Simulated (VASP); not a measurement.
## HfTeSe5: geometry relaxation (part 3 of 4)

HfTeSe5 (P4/mmm, 7 atoms in the cell); Kohn-Sham DFT of a periodic cell, PBE, VASP PAW PBE potentials, recommended, no spin polarisation (VASP 6.6.1); cutoff 520 eV, 8×8×4 k-mesh, Gaussian smearing of 0.1 eV. The structure was built on a prototype by a generator; it need not be a known phase.

Geometry of the input (Å; fractional positions):
```
4.0920  0.0000  0.0000
0.0000  4.0920  0.0000
0.0000  0.0000  11.3740
Hf 0.0000  0.0000  0.5000
Te 0.5000  0.5000  0.0000
Se 0.0000  0.5000  0.3374
Se 0.0000  0.5000  0.6626
Se 0.5000  0.0000  0.3374
Se 0.5000  0.0000  0.6626
Se 0.0000  0.0000  0.0000
```

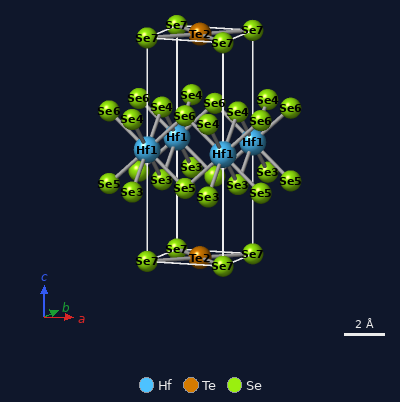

Figure 1. The starting structure (ball-and-stick view of the cell of the calculation, seen slightly off an axis; bonded neighbours outside the cell are drawn too; atoms are numbered from 1 in the order of the input). An atom can appear more than once, as a periodic image.

## Parts of OUTCAR, continued
```
--------------------------------------- Ionic step        2  -------------------------------------------

 number of electron      46.0000011 magnetization

------------------------ aborting loop because EDIFF is reached ----------------------------------------

  FORCE on cell =-STRESS in cart. coord.  units (eV):
  Direction    XX          YY          ZZ          XY          YZ          ZX
  --------------------------------------------------------------------------------------
  -------------------------------------------------------------------------------------
  Total       -0.5013480     -0.5013480      0.0582686      0.0000000     -0.0000000     -0.0000000
  in kB       -4.1676559     -4.1676559      0.4843809      0.0000000     -0.0000000     -0.0000000
  external PRESSURE =      -2.6169770 kB  Pullay stress =       0.0000000 kB

 VOLUME and BASIS-vectors are now :
 -----------------------------------------------------------------------------
  energy-cutoff  :      520.00
  volume of cell :      192.73
      direct lattice vectors                 reciprocal lattice vectors
     4.100471841  0.000000000  0.000000000     0.243874373  0.000000000 -0.000000000
     0.000000000  4.100471841  0.000000000     0.000000000  0.243874373  0.000000000
     0.000000000  0.000000000 11.462791158    -0.000000000  0.000000000  0.087238787

 POSITION                                       TOTAL-FORCE (eV/Angst)
 -----------------------------------------------------------------------------------
      4.10047      4.10047      5.73140        -0.000000      0.000000     -0.000000
      2.05024      2.05024      0.00000        -0.000000      0.000000     -0.000000
      4.10047      2.05024      3.86379         0.000000     -0.000000      0.049530
      4.10047      2.05024      7.59900        -0.000000     -0.000000     -0.049530
      2.05024      4.10047      3.86379         0.000000      0.000000      0.049530
      2.05024      0.00000      7.59900        -0.000000      0.000000     -0.049530
      4.10047      4.10047      0.00000        -0.000000      0.000000     -0.000000
 -----------------------------------------------------------------------------------
    total drift:                                0.000000      0.000000     -0.000000

  FREE ENERGIE OF THE ION-ELECTRON SYSTEM (eV)
  ---------------------------------------------------
  free  energy   TOTEN  =       -32.7633647917 eV

  energy  without entropy=      -32.7401007088  energy(sigma->0) =      -32.75173275

--------------------------------------- Ionic step        3  -------------------------------------------

 number of electron      46.0000011 magnetization

------------------------ aborting loop because EDIFF is reached ----------------------------------------

  FORCE on cell =-STRESS in cart. coord.  units (eV):
  Direction    XX          YY          ZZ          XY          YZ          ZX
  --------------------------------------------------------------------------------------
  -------------------------------------------------------------------------------------
  Total       -0.3677850     -0.3677850      0.2238915      0.0000000      0.0000000      0.0000000
  in kB       -3.0640922     -3.0640922      1.8652859      0.0000000      0.0000000      0.0000000
  external PRESSURE =      -1.4209662 kB  Pullay stress =       0.0000000 kB

 VOLUME and BASIS-vectors are now :
 -----------------------------------------------------------------------------
  energy-cutoff  :      520.00
  volume of cell :      192.31
      direct lattice vectors                 reciprocal lattice vectors
     4.098903903  0.000000000  0.000000000     0.243967662  0.000000000 -0.000000000
     0.000000000  4.098903903  0.000000000     0.000000000  0.243967662  0.000000000
     0.000000000  0.000000000 11.446358005    -0.000000000  0.000000000  0.087364033

 POSITION                                       TOTAL-FORCE (eV/Angst)
 -----------------------------------------------------------------------------------
      0.00000      0.00000      5.72318        -0.000000      0.000000     -0.000000
      2.04945      2.04945     11.44636        -0.000000      0.000000     -0.000000
      0.00000      2.04945      3.85902         0.000000     -0.000000      0.023853
      0.00000      2.04945      7.58734        -0.000000     -0.000000     -0.023853
      2.04945      0.00000      3.85902         0.000000      0.000000      0.023853
      2.04945      0.00000      7.58734        -0.000000      0.000000     -0.023853
      0.00000      0.00000     11.44636        -0.000000      0.000000     -0.000000
 -----------------------------------------------------------------------------------
    total drift:                                0.000000      0.000000      0.000000

  FREE ENERGIE OF THE ION-ELECTRON SYSTEM (eV)
  ---------------------------------------------------
  free  energy   TOTEN  =       -32.7636120557 eV

  energy  without entropy=      -32.7402703765  energy(sigma->0) =      -32.75194122

[... ionic steps 4 to 19 ...]

--------------------------------------- Ionic step       20  -------------------------------------------

 number of electron      46.0000008 magnetization

------------------------ aborting loop because EDIFF is reached ----------------------------------------

  FORCE on cell =-STRESS in cart. coord.  units (eV):
  Direction    XX          YY          ZZ          XY          YZ          ZX
  --------------------------------------------------------------------------------------
  -------------------------------------------------------------------------------------
  Total        0.0074990      0.0074990     -0.0765713      0.0000000      0.0000000      0.0000000
  in kB        0.0601535      0.0601535     -0.6142223      0.0000000      0.0000000      0.0000000
  external PRESSURE =      -0.1646384 kB  Pullay stress =       0.0000000 kB

 VOLUME and BASIS-vectors are now :
 -----------------------------------------------------------------------------
  energy-cutoff  :      520.00
  volume of cell :      199.73
      direct lattice vectors                 reciprocal lattice vectors
     4.090173127  0.000000000  0.000000000     0.244488428  0.000000000 -0.000000000
     0.000000000  4.090173127  0.000000000     0.000000000  0.244488428  0.000000000
     0.000000000  0.000000000 11.938988474    -0.000000000 -0.000000000  0.083759190

 POSITION                                       TOTAL-FORCE (eV/Angst)
 -----------------------------------------------------------------------------------
      0.00000      0.00000      5.96949        -0.000000     -0.000000      0.000000
      2.04509      2.04509     11.93899         0.000000     -0.000000      0.000000
      0.00000      2.04509      4.10212         0.000000      0.000000      0.013762
      0.00000      2.04509      7.83687        -0.000000      0.000000     -0.013762
      2.04509      0.00000      4.10212         0.000000      0.000000      0.013762
      2.04509      0.00000      7.83687        -0.000000     -0.000000     -0.013762
      0.00000      0.00000     11.93899        -0.000000     -0.000000      0.000000
 -----------------------------------------------------------------------------------
    total drift:                                0.000000      0.000000      0.000000

  FREE ENERGIE OF THE ION-ELECTRON SYSTEM (eV)
  ---------------------------------------------------
  free  energy   TOTEN  =       -32.7725158134 eV

  energy  without entropy=      -32.7503887716  energy(sigma->0) =      -32.76145229

--------------------------------------- Ionic step       21  -------------------------------------------

 number of electron      46.0000008 magnetization

------------------------ aborting loop because EDIFF is reached ----------------------------------------

  FORCE on cell =-STRESS in cart. coord.  units (eV):
  Direction    XX          YY          ZZ          XY          YZ          ZX
  --------------------------------------------------------------------------------------
  -------------------------------------------------------------------------------------
  Total       -0.0153353     -0.0153353     -0.0687220      0.0000000      0.0000000     -0.0000000
  in kB       -0.1230732     -0.1230732     -0.5515265      0.0000000      0.0000000     -0.0000000
  external PRESSURE =      -0.2658910 kB  Pullay stress =       0.0000000 kB

 VOLUME and BASIS-vectors are now :
 -----------------------------------------------------------------------------
  energy-cutoff  :      520.00
  volume of cell :      199.64
      direct lattice vectors                 reciprocal lattice vectors
     4.090857395  0.000000000  0.000000000     0.244447533  0.000000000 -0.000000000
     0.000000000  4.090857395  0.000000000     0.000000000  0.244447533  0.000000000
     0.000000000  0.000000000 11.929199386    -0.000000000 -0.000000000  0.083827922

 POSITION                                       TOTAL-FORCE (eV/Angst)
 -----------------------------------------------------------------------------------
      0.00000      0.00000      5.96460         0.000000      0.000000      0.000000
      2.04543      2.04543      0.00000         0.000000      0.000000      0.000000
      0.00000      2.04543      4.09787         0.000000     -0.000000      0.011495
      0.00000      2.04543      7.83133        -0.000000      0.000000     -0.011495
      2.04543      0.00000      4.09787         0.000000      0.000000      0.011495
      2.04543      0.00000      7.83133        -0.000000      0.000000     -0.011495
      0.00000      0.00000      0.00000         0.000000      0.000000      0.000000
 -----------------------------------------------------------------------------------
    total drift:                                0.000000      0.000000      0.000000

  FREE ENERGIE OF THE ION-ELECTRON SYSTEM (eV)
  ---------------------------------------------------
  free  energy   TOTEN  =       -32.7725264709 eV

  energy  without entropy=      -32.7503123817  energy(sigma->0) =      -32.76141943

--------------------------------------- Ionic step       22  -------------------------------------------

 number of electron      46.0000008 magnetization

 Free energy of the ion-electron system (eV)
  ---------------------------------------------------
  ext. energy  EPLUGINS =         0.00000000
  ---------------------------------------------------
  free energy    TOTEN  =       -32.77250984 eV

  energy without entropy =      -32.75017079  energy(sigma->0) =      -32.76134032

 E-fermi :   3.2244     XC(G=0):  -8.9061

 val. band max:        3.2185796099   @ k =   0.3750   0.1250   0.0000
 cond. band min:       3.2299912912   @ k =   0.3750   0.1250   0.2500
 fundamental gap:      0.0114116813
 Fermi energy:         3.2244062566

 k-point     1 :       0.0000    0.0000    0.0000
  band No.  band energies     occupation
      1     -28.5354      2.00000
      2     -28.5354      2.00000
      3     -28.5057      2.00000
      4     -11.8072      2.00000
      5     -11.2880      2.00000
      6     -10.6649      2.00000
      7      -8.0243      2.00000
      8      -7.6407      2.00000
      9      -5.5155      2.00000
     10      -2.2870      2.00000
     11      -1.7168      2.00000
     12      -1.7168      2.00000
     13      -1.1053      2.00000
     14      -1.1053      2.00000
     15      -0.5201      2.00000
     16      -0.4083      2.00000
     17      -0.4083      2.00000
     18       0.5223      2.00000
     19       0.7387      2.00000
     20       3.1278      1.82801
     21       3.2170      1.08333
     22       3.9686      0.00000
     23       3.9686      0.00000
     24       4.1953      0.00000
     25       4.7231      0.00000
     26       4.7861      0.00000
     27       4.7861      0.00000

 k-point     2 :       0.1250    0.0000    0.0000
  band No.  band energies     occupation
      1     -28.5407      2.00000
      2     -28.5350      2.00000
      3     -28.5046      2.00000
      4     -11.6936      2.00000
      5     -11.1985      2.00000
      6     -10.5599      2.00000
      7      -8.2076      2.00000
      8      -7.8884      2.00000
      9      -5.8420      2.00000
     10      -2.1560      2.00000
     11      -1.6022      2.00000
     12      -1.4492      2.00000
     13      -1.1064      2.00000
     14      -0.9908      2.00000
     15      -0.4122      2.00000
     16      -0.2655      2.00000
     17      -0.1556      2.00000
     18       0.5401      2.00000
     19       0.8101      2.00000
     20       2.8308      2.00000
     21       3.2355      0.87491
     22       3.6027      0.00000
     23       3.7637      0.00000
     24       3.9137      0.00000
     25       3.9944      0.00000
     26       4.3877      0.00000
     27       5.3609      0.00000

 k-point     3 :       0.2500    0.0000    0.0000
  band No.  band energies     occupation
      1     -28.5537      2.00000
      2     -28.5343      2.00000
      3     -28.5018      2.00000
      4     -11.3621      2.00000
      5     -10.9327      2.00000
      6     -10.2593      2.00000
      7      -8.7087      2.00000
      8      -8.4901      2.00000
      9      -6.6007      2.00000
     10      -1.7782      2.00000
     11      -1.2726      2.00000
     12      -0.9975      2.00000
     13      -0.7891      2.00000
     14      -0.6503      2.00000
     15      -0.0973      2.00000
     16       0.1565      2.00000
     17       0.4091      2.00000
     18       0.5617      2.00000
     19       0.9999      2.00000
     20       2.1858      2.00000
     21       2.6582      2.00000
     22       2.7339      2.00000
     23       2.7487      2.00000
     24       3.3499      0.07596
     25       3.4421      0.00208
     26       4.3294      0.00000
     27       4.5516      0.00000

 k-point     4 :       0.3750    0.0000    0.0000
  band No.  band energies     occupation
      1     -28.5666      2.00000
      2     -28.5335      2.00000
      3     -28.4991      2.00000
      4     -10.8431      2.00000
      5     -10.5020      2.00000
      6      -9.8330      2.00000
      7      -9.3966      2.00000
      8      -9.2098      2.00000
      9      -7.4126      2.00000
     10      -1.2640      2.00000
     11      -0.7983      2.00000
     12      -0.6607      2.00000
     13      -0.0935      2.00000
     14      -0.0165      2.00000
     15       0.2760      2.00000
     16       0.4198      2.00000
     17       0.8254      2.00000
     18       1.1805      2.00000
     19       1.3304      2.00000
     20       1.6002      2.00000
     21       1.7534      2.00000
     22       1.7612      2.00000
     23       1.7998      2.00000
     24       2.3793      2.00000
     25       2.7190      2.00000
     26       3.2316      0.91950
     27       3.5071      0.00006

 k-point     5 :       0.5000    0.0000    0.0000
  band No.  band energies     occupation
      1     -28.5719      2.00000
      2     -28.5332      2.00000
      3     -28.4980      2.00000
      4     -10.3082      2.00000
      5     -10.0140      2.00000
      6     -10.0010      2.00000
      7      -9.8072      2.00000
      8      -9.5645      2.00000
      9      -7.8255      2.00000
     10      -0.9798      2.00000
     11      -0.4914      2.00000
     12      -0.2575      2.00000
     13       0.0018      2.00000
     14       0.3967      2.00000
     15       0.6078      2.00000
     16       0.7250      2.00000
     17       0.9229      2.00000
     18       1.2053      2.00000
     19       1.2502      2.00000
     20       1.3208      2.00000
     21       1.4204      2.00000
     22       1.5060      2.00000
     23       1.9782      2.00000
     24       2.1270      2.00000
     25       2.3178      2.00000
     26       2.3626      2.00000
     27       2.4073      2.00000

 [... the levels of 18 k-points are left out ...]

 k-point    24 :       0.5000    0.1250    0.2500
  band No.  band energies     occupation
      1     -28.5716      2.00000
      2     -28.5385      2.00000
      3     -28.4969      2.00000
      4     -10.2261      2.00000
      5      -9.9713      2.00000
      6      -9.9558      2.00000
      7      -9.7930      2.00000
      8      -9.5080      2.00000
      9      -7.7401      2.00000
     10      -1.3594      2.00000
     11      -1.1524      2.00000
     12      -0.8262      2.00000
     13      -0.6307      2.00000
     14      -0.0741      2.00000
     15       0.0296      2.00000
     16       0.1517      2.00000
     17       0.4786      2.00000
     18       0.6410      2.00000
     19       1.2597      2.00000
     20       1.6732      2.00000
     21       1.8168      2.00000
     22       2.0304      2.00000
     23       2.1132      2.00000
     24       2.6123      2.00000
     25       3.0619      1.97846
     26       3.7925      0.00000
     27       4.2980      0.00000

 [... further k-points ...]

------------------------ aborting loop because EDIFF is reached ----------------------------------------

  FORCE on cell =-STRESS in cart. coord.  units (eV):
  Direction    XX          YY          ZZ          XY          YZ          ZX
  --------------------------------------------------------------------------------------
  -------------------------------------------------------------------------------------
  Total       -0.0460496     -0.0460496     -0.0395657      0.0000000     -0.0000000     -0.0000000
  in kB       -0.3698455     -0.3698455     -0.3177709      0.0000000     -0.0000000     -0.0000000
  external PRESSURE =      -0.3524873 kB  Pullay stress =       0.0000000 kB

 VOLUME and BASIS-vectors are now :
 -----------------------------------------------------------------------------
  energy-cutoff  :      520.00
  volume of cell :      199.49
      direct lattice vectors                 reciprocal lattice vectors
     4.091907443  0.000000000  0.000000000     0.244384804  0.000000000 -0.000000000
     0.000000000  4.091907443  0.000000000     0.000000000  0.244384804  0.000000000
     0.000000000  0.000000000 11.914177487    -0.000000000 -0.000000000  0.083933616

 POSITION                                       TOTAL-FORCE (eV/Angst)
 -----------------------------------------------------------------------------------
      0.00000      0.00000      5.95709         0.000000      0.000000      0.000000
      2.04595      2.04595      0.00000        -0.000000      0.000000      0.000000
      0.00000      2.04595      4.09135         0.000000     -0.000000      0.007635
      0.00000      2.04595      7.82282        -0.000000      0.000000     -0.007635
      2.04595      0.00000      4.09135         0.000000      0.000000      0.007635
      2.04595      0.00000      7.82282        -0.000000     -0.000000     -0.007635
      0.00000      0.00000      0.00000        -0.000000      0.000000      0.000000
 -----------------------------------------------------------------------------------
    total drift:                                0.000000      0.000000      0.000000

  FREE ENERGIE OF THE ION-ELECTRON SYSTEM (eV)
  ---------------------------------------------------
  free  energy   TOTEN  =       -32.7725098429 eV

  energy  without entropy=      -32.7501707935  energy(sigma->0) =      -32.76134032

 reached required accuracy - stopping structural energy minimisation
```

(Continued in part 4 of 4.)

Time and hardware: the PBE cell relaxation behind this (7 atoms in its input) took 9.6 min (wall time) on 4 MPI ranks of Intel Xeon Platinum 8488C (Sapphire Rapids). The command was `mpirun -np 4 vasp_std > vasp.out`. The host was shared, so the time is rough.

A closer look at the VASP input:

The output of the VASP run above holds a warning:

```
Your highest band is occupied at some k-points! Unless you are
performing a calculation for an insulator or semiconductor, without
unoccupied bands, you have included TOO FEW BANDS!! Please increase
the parameter NBANDS in file INCAR to ensure that the highest band
is unoccupied at all k-points. It is always recommended to include
a few unoccupied bands to accelerate the convergence of
molecular-dynamics runs (even for insulators or semiconductors),
since the presence of unoccupied bands improves wavefunction
prediction and helps to suppress 'band-crossings'.
```

With 27 bands the highest one wasn't always empty. A run without an empty band can't tell whether further states should be occupied, and if they should, its results are off.

So the calculation was run again with this line in the INCAR, all else as before:

```
NBANDS = 38
```

The warning no longer appears.

|  | first run | second run |
| --- | --- | --- |
| energy per atom, σ → 0 (eV) | -4.6802 | -4.6802 |
| relaxed volume per atom (Å³) | 28.50 | 28.62 |

Here the values hardly move, which could only be known by checking.

Both runs used VASP 6.6.1, the later one in a build with local bug fixes. The second took 27 min on one core of an Intel Xeon 6975P-C, on a shared host.
